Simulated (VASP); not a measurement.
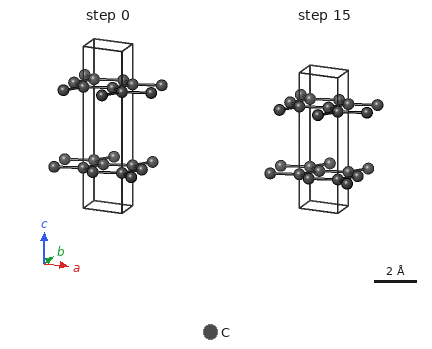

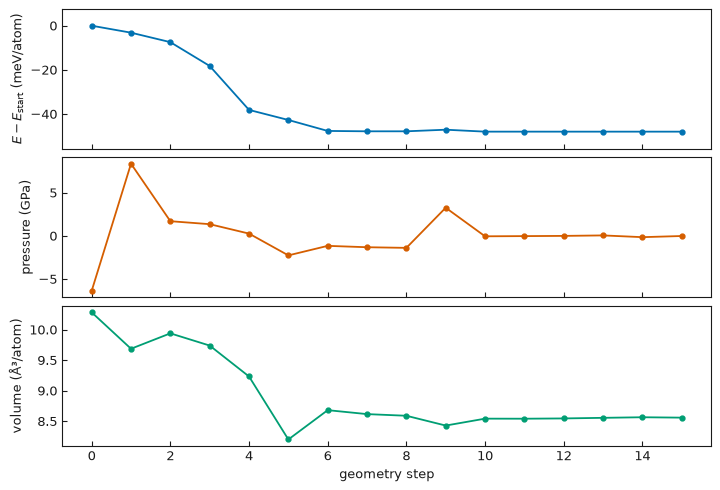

First and last geometry of a relaxation of solid C (set up in P6_3/mmc), with the history of the run. A ball-and-stick model of the cell of the calculation, seen slightly off an axis.

The run lets cell and atoms move.

Theory: VASP, Kohn-Sham DFT of a periodic cell, PBE with D3(BJ), VASP PAW PBE potentials, recommended.

The input:
```
SYSTEM = C
PREC = Accurate
ENCUT = 350
EDIFF = 1E-7
ISMEAR = 0
SIGMA = 0.02
LREAL = .False.
LASPH = .True.
NELM = 100
ALGO = Normal
ISIF = 3
LWAVE = .False.
LCHARG = .False.
GGA = PE
IVDW = 12
IBRION = 2
NSW = 80
EDIFFG = -0.002
```

Command:
```bash
cat potpaw_PBE.64/C/POTCAR > POTCAR
mpirun -np 1 vasp_std > vasp.out
```

Read the history and describe the run.

It converged. No atom moves by more than 0.005 Å relative to the cell. The drawn cell changes as follows: a = b 2.467 → 2.460 Å (−0.3 %), c 7.803 → 6.534 Å (−16.3 %); the volume changes by −16.8 %. Some distances before and after: C–C 1.424 → 1.420 Å. The space group stays P6_3/mmc (No. 194). Over 15 geometry steps the energy falls by 48.0 meV per atom. All forces vanish by symmetry, so only the cell relaxes. The pressure goes from −6.37 to −0.01 GPa. The volume changes by over a tenth within one run on a fixed set of plane waves, so the end point should be relaxed again from the new cell. It ran on 1 thread of Intel(R) Xeon(R) 6975P-C (Granite Rapids), with other jobs on the host.

| step | E − E(0), meV/atom | pressure, GPa | volume, Å³/atom |
| --- | --- | --- | --- |
| 0 | 0.00 | -6.37 | 10.284 |
| 1 | -3.16 | 8.36 | 9.688 |
| 2 | -7.45 | 1.70 | 9.940 |
| 3 | -18.23 | 1.36 | 9.740 |
| 4 | -38.14 | 0.27 | 9.233 |
| 5 | -42.70 | -2.26 | 8.201 |
| 6 | -47.66 | -1.15 | 8.682 |
| 7 | -47.83 | -1.31 | 8.617 |
| 8 | -47.83 | -1.39 | 8.590 |
| 9 | -47.10 | 3.26 | 8.429 |
| 10 | -47.98 | -0.05 | 8.542 |
| 11 | -47.98 | -0.03 | 8.541 |
| 12 | -47.98 | 0.00 | 8.546 |
| 13 | -47.99 | 0.05 | 8.556 |
| 14 | -47.99 | -0.15 | 8.565 |
| 15 | -47.99 | -0.01 | 8.559 |

The PBE+D3(BJ) cell relaxation behind this (4 atoms in its input) took 88 s (wall time) on one MPI rank of Intel Xeon 6975P-C (Granite Rapids). The machine was shared with other jobs.

A closer look at the VASP input:

A setting needs another look in the VASP run above. ENCUT = 350 eV lies below the default cutoff (ENMAX) of the C potential. An incomplete basis shows most in the stress, where it acts as a false pressure (Pulay stress), and so also in a relaxed cell. The usual choice for stresses is about 1.3 times the largest ENMAX.

So the calculation was run again with this line in the INCAR, all else as before:

```
ENCUT = 520
```

|  | first run | second run |
| --- | --- | --- |
| relaxed volume per atom (Å³) | 8.56 | 8.80 |
| relaxed length of the first cell vector (Å) | 2.460 | 2.466 |
| relaxed length of the third cell vector (Å) | 6.534 | 6.680 |

With the change the relaxed volume per atom grows by 0.24 Å³ (2.8 %). As far as this setting goes, the second run's values are the better ones. But the second run ends far from its input cell, whose plane waves it kept, so it should be relaxed again from there. The other settings and the input cell are as before, and weren't tested. The table's cell vectors are those of the input file, which needn't be the axes named or drawn above.

Both runs used VASP 6.6.1, the later one in a build with local bug fixes that don't change this comparison. The second took 183 s on one core of an Intel Xeon 6975P-C, on a shared host.
